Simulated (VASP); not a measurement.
# CdS (Hawleyite): optical spectrum, part 3 of 3

What does the band structure of CdS (Hawleyite) give for its optical response? The cell is of the zinc-blende type, one of the forms listed for this formula. The start is a cell from a database of measured crystal structures.

VASP 6.6.1, plane waves and PAW; the level of theory is named at each step.

So far, gap on the k-mesh (eV): step 2 (ground state) 1.15. Also mean electronic dielectric tensor with local fields: step 4 (static response with local fields) 6.26.

### Step 5. Spectrum at r2SCAN

This step: r2SCAN; plane waves and PAW (Cd, S) (VASP 6.6.1).

The spectrum is made again with r2SCAN.

INCAR reads:

```
SYSTEM = CdS
PREC = Accurate
ENCUT = 400
EDIFF = 1E-07
NELM = 100
ISMEAR = 0
SIGMA = 0.05
LREAL = .FALSE.
ALGO = Normal
METAGGA = R2SCAN
LASPH = .TRUE.
NBANDS = 32
LWAVE = .FALSE.
LCHARG = .FALSE.
KPAR = 4
LOPTICS = .TRUE.
NEDOS = 2000
CSHIFT = 0.1
```

POSCAR reads:

```
CdS
1.0
    0.0000000000      2.9165000000      2.9165000000
    2.9165000000      0.0000000000      2.9165000000
    2.9165000000      2.9165000000      0.0000000000
Cd S
1 1
Direct
    0.0000000000      0.0000000000      0.0000000000
    0.7500000000      0.7500000000      0.7500000000
```

KPOINTS reads:

```
Automatic mesh
0
Gamma
10 10 10
0 0 0
```

The projector-augmented-wave data sets are Cd and S (PBE family, release 64).

Started as:

```bash
$ mpirun -np 4 vasp_std
```

The log of the run:

```text
[banner, memory and clock lines left out]
running    4 mpi-ranks, on    1 nodes
 distrk:  each k-point on    1 cores,    4 groups
 distr:  one band on    1 cores,    1 groups

 POSCAR found type information on POSCAR CdS
 POSCAR found :  2 types and       2 ions
|                                                                             |
|               ----> ADVICE to this user running VASP <----                  |
|                                                                             |
|     You enforced a specific xc type in the INCAR file but a different       |
|     [... a line on the potential file left out ...]
|     I HOPE YOU KNOW WHAT YOU ARE DOING!                                     |
|                                                                             |

 LDA part: xc-table for (None), standard interpolation
 POSCAR, INCAR and KPOINTS ok, starting setup
 FFT: planning ... GRIDC
 FFT: planning ... GRID_SOFT
 FFT: planning ... GRID
 WAVECAR not read
 entering main loop
       N       E                     dE             d eps       ncg     rms          rms(c)
DAV:   1     0.921375095325E+02    0.92138E+02   -0.68509E+03  3168   0.425E+02
DAV:   2    -0.294056458773E+02   -0.12154E+03   -0.10767E+03  3584   0.148E+02
DAV:   3    -0.348418604133E+02   -0.54362E+01   -0.53977E+01  3720   0.343E+01
DAV:   4    -0.348629884492E+02   -0.21128E-01   -0.21126E-01  3376   0.220E+00
DAV:   5    -0.348631039182E+02   -0.11547E-03   -0.11547E-03  3712   0.146E-01    0.784E+00
DAV:   6    -0.296963256502E+02    0.51668E+01   -0.15465E+00  3472   0.131E+01    0.881E+00
DAV:   7    -0.296624209967E+02    0.33905E-01   -0.22998E-01  3448   0.256E+00    0.554E+00
DAV:   8    -0.296728561197E+02   -0.10435E-01   -0.35736E-02  3544   0.124E+00    0.129E+00
DAV:   9    -0.296764835864E+02   -0.36275E-02   -0.30319E-03  3336   0.281E-01    0.192E-01
DAV:  10    -0.296767614314E+02   -0.27785E-03   -0.83989E-04  3480   0.185E-01    0.133E-01
DAV:  11    -0.296767339489E+02    0.27483E-04   -0.65071E-05  3552   0.659E-02    0.784E-02
DAV:  12    -0.296767416968E+02   -0.77479E-05   -0.22800E-05  3488   0.310E-02    0.184E-02
DAV:  13    -0.296767416623E+02    0.34494E-07   -0.17630E-06  3592   0.702E-03    0.376E-03
DAV:  14    -0.296767415745E+02    0.87825E-07   -0.64997E-08  3448   0.118E-03
   1 F= -.29676742E+02 E0= -.29676742E+02  d E =-.644684E-12
 optical routines
 imaginary and real dielectric function
 direction            1
 direction            2
 direction            3
```

Run time: 53 s. Hardware: 4 MPI ranks of Intel Xeon Platinum 8259CL at 2.50GHz (Skylake/Cascade Lake), shared host; peak memory 0.84 GiB; 3.4 min of CPU time.

OUTCAR, selected parts (step 5):

```text
   NELECT =      18.0000    total number of electrons

 E-fermi :   1.2671

 k-point     1 :       0.0000    0.0000    0.0000
  band No.  band energies     occupation
    ...
      5      -6.3990      2.00000
      6      -6.3990      2.00000
      7       1.0509      2.00000
      8       1.0509      2.00000
      9       1.0509      2.00000
     10       2.6420      0.00000
     11       8.1237      0.00000
     12       8.1237      0.00000
     13       8.1237      0.00000
     14      13.0139      0.00000
    ...

  Total        0.4289565      0.4289565      0.4289565     -0.0000000     -0.0000000     -0.0000000
  in kB       13.8518545     13.8518545     13.8518545     -0.0000000     -0.0000000     -0.0000000
  external PRESSURE =      13.8518545 kB  Pullay stress =       0.0000000 kB

 POSITION                                       TOTAL-FORCE (eV/Angst)
 -----------------------------------------------------------------------------------
      0.00000      0.00000      0.00000         0.000000      0.000000      0.000000
      4.37475      4.37475      4.37475        -0.000000     -0.000000     -0.000000
 -----------------------------------------------------------------------------------
    total drift:                                0.000002      0.000002      0.000002

  FREE ENERGIE OF THE ION-ELECTRON SYSTEM (eV)
  ---------------------------------------------------
  free  energy   TOTEN  =       -29.6767415745 eV

  energy  without entropy=      -29.6767415745  energy(sigma->0) =      -29.67674157

 plasma frequency squared (from intraband transitions) (eV^2)
  --------------------------------------------------------------------------------------
       0.000       0.000       0.000
       0.000       0.000       0.000
       0.000       0.000       0.000

[... 8 parts as in an earlier step ...]

[... 8 further parts left out ...]
```

The PAW data sets were made with PBE, which is usual practice but a small mismatch for other functionals.

This step gave:

```
free energy (TOTEN)            : -29.68 eV
Fermi energy                   : 1.267 eV
pressure                       : 1.385 GPa
gap on the k-mesh              : 1.591 eV
least direct gap on the k-mesh : 1.591 eV
```

The imaginary dielectric function, xx has structure finer than the step of the table below, so its rows give means over 2 eV, whole bins alone (the curve runs from 0 to 25.0 eV). Peaks (eV: height): 4.3: 5.43, 4.8: 5.78, 6.5: 9.68, 8.0: 8.25.

Absorption under the direct gap is the tail of the CSHIFT broadening, and fine structure depends on the mesh. Table of imaginary dielectric function, xx by photon energy; means over each step:

```csv
photon energy (eV),"imaginary dielectric function, xx"
2,0.855
4,3.22
6,6.29
8,6.19
10,2.25
12,1.49
14,0.952
16,0.743
18,0.529
20,0.437
22,0.386
```

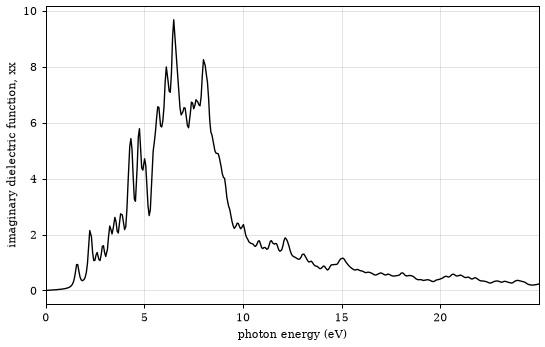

Imaginary dielectric function, xx against photon energy.

Table of real dielectric function, xx by photon energy:

```csv
photon energy (eV),"real dielectric function, xx"
0.0,5.60
2.5,6.17
5.0,5.16
7.5,1.41
10.0,-1.33
12.5,-0.628
15.0,0.0594
17.5,0.178
20.0,0.523
22.5,0.428
```

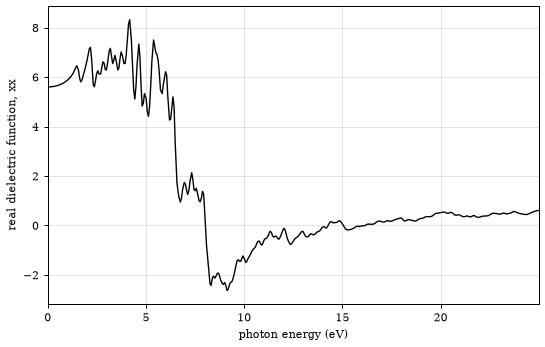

Real dielectric function, xx against photon energy.

### Step 6. Spectrum at LDA

This step: LDA; plane waves and PAW (Cd, S) (VASP 6.6.1).

The spectrum is made again with LDA.

Edit INCAR of step 5 so:

```diff
@@ -9,4 +9,3 @@
 ALGO = Normal
-METAGGA = R2SCAN
-LASPH = .TRUE.
+GGA = CA
 NBANDS = 32
```

POSCAR is that of step 5.

KPOINTS is that of step 5.

Started as:

```bash
$ mpirun -np 4 vasp_std
```

The log of the run:

```text
[banner, memory and clock lines left out]
running    4 mpi-ranks, on    1 nodes
 distrk:  each k-point on    1 cores,    4 groups
 distr:  one band on    1 cores,    1 groups

 POSCAR found type information on POSCAR CdS
 POSCAR found :  2 types and       2 ions
 [... a notice as in an earlier step ...]

 LDA part: xc-table for (Slater(with rela. corr.)+CA(PZ))
 , standard interpolation
 POSCAR, INCAR and KPOINTS ok, starting setup
 FFT: planning ... GRIDC
 FFT: planning ... GRID_SOFT
 FFT: planning ... GRID
 WAVECAR not read
 entering main loop
       N       E                     dE             d eps       ncg     rms          rms(c)
DAV:   1     0.116387322260E+03    0.11639E+03   -0.67407E+03  3168   0.417E+02
DAV:   2    -0.269641733322E+01   -0.11908E+03   -0.10527E+03  3584   0.145E+02
DAV:   3    -0.796327111544E+01   -0.52669E+01   -0.52284E+01  3728   0.332E+01
DAV:   4    -0.798346874138E+01   -0.20198E-01   -0.20196E-01  3360   0.213E+00
DAV:   5    -0.798357040713E+01   -0.10167E-03   -0.10167E-03  3728   0.136E-01    0.724E+00
DAV:   6    -0.747145202849E+01    0.51212E+00   -0.29400E-01  3824   0.687E+00    0.584E+00
DAV:   7    -0.744892762855E+01    0.22524E-01   -0.73603E-02  3600   0.112E+00    0.300E+00
DAV:   8    -0.744367538766E+01    0.52522E-02   -0.10127E-02  3456   0.675E-01    0.172E-01
DAV:   9    -0.744348523227E+01    0.19016E-03   -0.50443E-04  3736   0.228E-01    0.626E-02
DAV:  10    -0.744348427402E+01    0.95825E-06   -0.55934E-05  3496   0.431E-02    0.469E-02
DAV:  11    -0.744348933955E+01   -0.50655E-05   -0.11606E-05  3560   0.154E-02    0.105E-02
DAV:  12    -0.744348922189E+01    0.11765E-06   -0.29276E-07  3520   0.458E-03    0.523E-03
DAV:  13    -0.744348927478E+01   -0.52890E-07   -0.88466E-08  3528   0.119E-03
   1 F= -.74434893E+01 E0= -.74434893E+01  d E =-.179528E-11
 optical routines
 imaginary and real dielectric function
 recalculating local potential from charge density
 direction            1
 direction            2
 direction            3
```

Run time: 13 s. Hardware: 4 MPI ranks; peak memory 0.78 GiB; 50 s of CPU time.

From OUTCAR (step 6):

```text
   NELECT =      18.0000    total number of electrons

 E-fermi :   1.2669

 k-point     1 :       0.0000    0.0000    0.0000
  band No.  band energies     occupation
    ...
      5      -6.2134      2.00000
      6      -6.2134      2.00000
      7       1.0567      2.00000
      8       1.0567      2.00000
      9       1.0567      2.00000
     10       1.9416      0.00000
     11       7.4261      0.00000
     12       7.4261      0.00000
     13       7.4261      0.00000
     14      12.1234      0.00000
    ...

  Total       -0.6810980     -0.6810980     -0.6810980      0.0000000      0.0000000      0.0000000
  in kB      -21.9940023    -21.9940023    -21.9940023      0.0000000      0.0000000      0.0000000
  external PRESSURE =     -21.9940023 kB  Pullay stress =       0.0000000 kB

 POSITION                                       TOTAL-FORCE (eV/Angst)
 -----------------------------------------------------------------------------------
      0.00000      0.00000      0.00000        -0.000000      0.000000     -0.000000
      4.37475      4.37475      4.37475         0.000000     -0.000000      0.000000
 -----------------------------------------------------------------------------------
    total drift:                               -0.000000     -0.000000      0.000000

  FREE ENERGIE OF THE ION-ELECTRON SYSTEM (eV)
  ---------------------------------------------------
  free  energy   TOTEN  =        -7.4434892748 eV

  energy  without entropy=       -7.4434892748  energy(sigma->0) =       -7.44348927

[... 9 parts as in an earlier step ...]

[... 8 further parts left out ...]
```

The PAW data sets were made with PBE, though LDA sets exist; this is a small mismatch.

This step gave:

```
free energy (TOTEN)            : -7.443 eV
pressure                       : -2.199 GPa
gap on the k-mesh              : 0.8849 eV
least direct gap on the k-mesh : 0.8849 eV
```

The imaginary dielectric function, xx has structure finer than the step of the table below, so its rows give means over 2 eV, whole bins alone (the curve runs from 0 to 25.0 eV). Peaks (eV: height): 0.9: 2.58, 1.7: 3.39, 3.7: 6.58, 4.0: 6.50, 5.9: 10.0, 7.4: 8.67.

Absorption under the direct gap is the tail of the CSHIFT broadening, and fine structure depends on the mesh. Table of imaginary dielectric function, xx by photon energy; means over each step:

```csv
photon energy (eV),"imaginary dielectric function, xx"
2,1.87
4,4.63
6,7.45
8,5.38
10,1.84
12,1.30
14,0.928
16,0.612
18,0.447
20,0.512
22,0.347
```

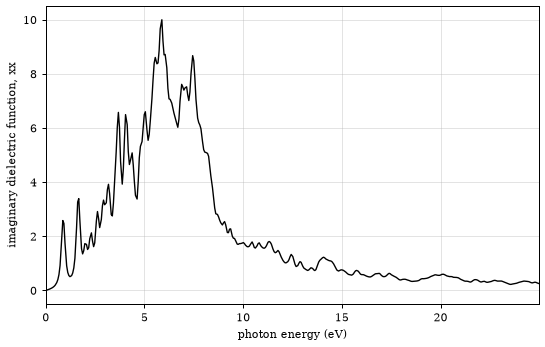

Imaginary dielectric function, xx, plotted against photon energy.

The real dielectric function, xx by photon energy:

```csv
photon energy (eV),"real dielectric function, xx"
0.0,7.39
2.5,7.83
5.0,6.32
7.5,-1.49
10.0,-0.885
12.5,-0.502
15.0,-0.100
17.5,0.170
20.0,0.468
22.5,0.509
```

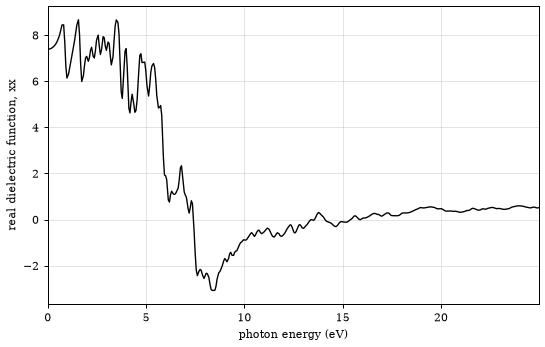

Real dielectric function, xx, plotted against photon energy.

### Step 7. Summary of results

```
PBE, independent particles    : eps xx at zero frequency 6.52, centre of weight of eps2 xx, over the range kept, at 7.95 eV, mesh 10×10×10
r2SCAN, independent particles : eps xx at zero frequency 5.60, centre of weight of eps2 xx, over the range kept, at 8.54 eV, mesh 10×10×10
LDA, independent particles    : eps xx at zero frequency 7.39, centre of weight of eps2 xx, over the range kept, at 7.67 eV, mesh 10×10×10 (not shown to be converged at so small a direct gap)
PBE, with local fields        : eps 6.26, 6.26, 6.26
```

In words: Local fields, and the bands above those summed, take the mean static value from 6.52 to 6.26. Excitons and quasiparticle shifts are absent, so the onset can't be set against measurement and its shape can differ. Spin-orbit coupling is left out; with Cd in the cell it can split or shift band edges, by an amount that depends on which atoms form them and isn't tested here.

### Rerun: too coarse a k mesh for the dielectric tensor

The input and log of the run discussed here aren't shown above.

The dielectric tensor of the dielectric run of CdS at PBE comes from a 10×10×10 mesh. It converges far more slowly with the k mesh than the energy does, because the transitions with the least energy weigh most and often lie in a small part of the zone. VASP doesn't warn of that, so only denser meshes can show it.

The rerun has a denser mesh.

KPOINTS:

```
Automatic mesh
0
Gamma
20 20 20
0 0 0
```

The runs side by side:

| run | k mesh | ε∞ xx | wall time |
| --- | --- | --- | --- |
| first run | 10×10×10 | 6.257 | 1.9 min |
| the same again | 10×10×10 | 6.257 | 93 s |
| test | 15×15×15 | 6.136 | 3.7 min |
| rerun | 20×20×20 | 6.123 | 8 min |

The last step of the series changes these results by at most 0.014 in ε∞, which is about how well the rerun is converged in this setting. The first run was on 4 MPI ranks of Intel Xeon Platinum 8259CL at 2.50GHz (Skylake/Cascade Lake), shared host. The new runs used another build of VASP 6.6.1, on 4 MPI ranks of AMD EPYC (Zen 4) in a virtual machine, shared host.

ε∞ xx goes from 6.257 to 6.123 (-2.1 %). The new values replace the first ones. The other numbers above are still those of the first settings.

[Lines on the potential files, build, host, timing and source positions are cut from VASP's logs without a mark.]

[Logs are printed without paths, hosts, clocks, repeated set-up lines and the standing remarks that a program may print on its own settings, such as how far it seeks lower states.]

[Hosts, paths, dates, database ids (printed as entryN), source tags and the programs' standing remarks are cut or masked in the printed files.]
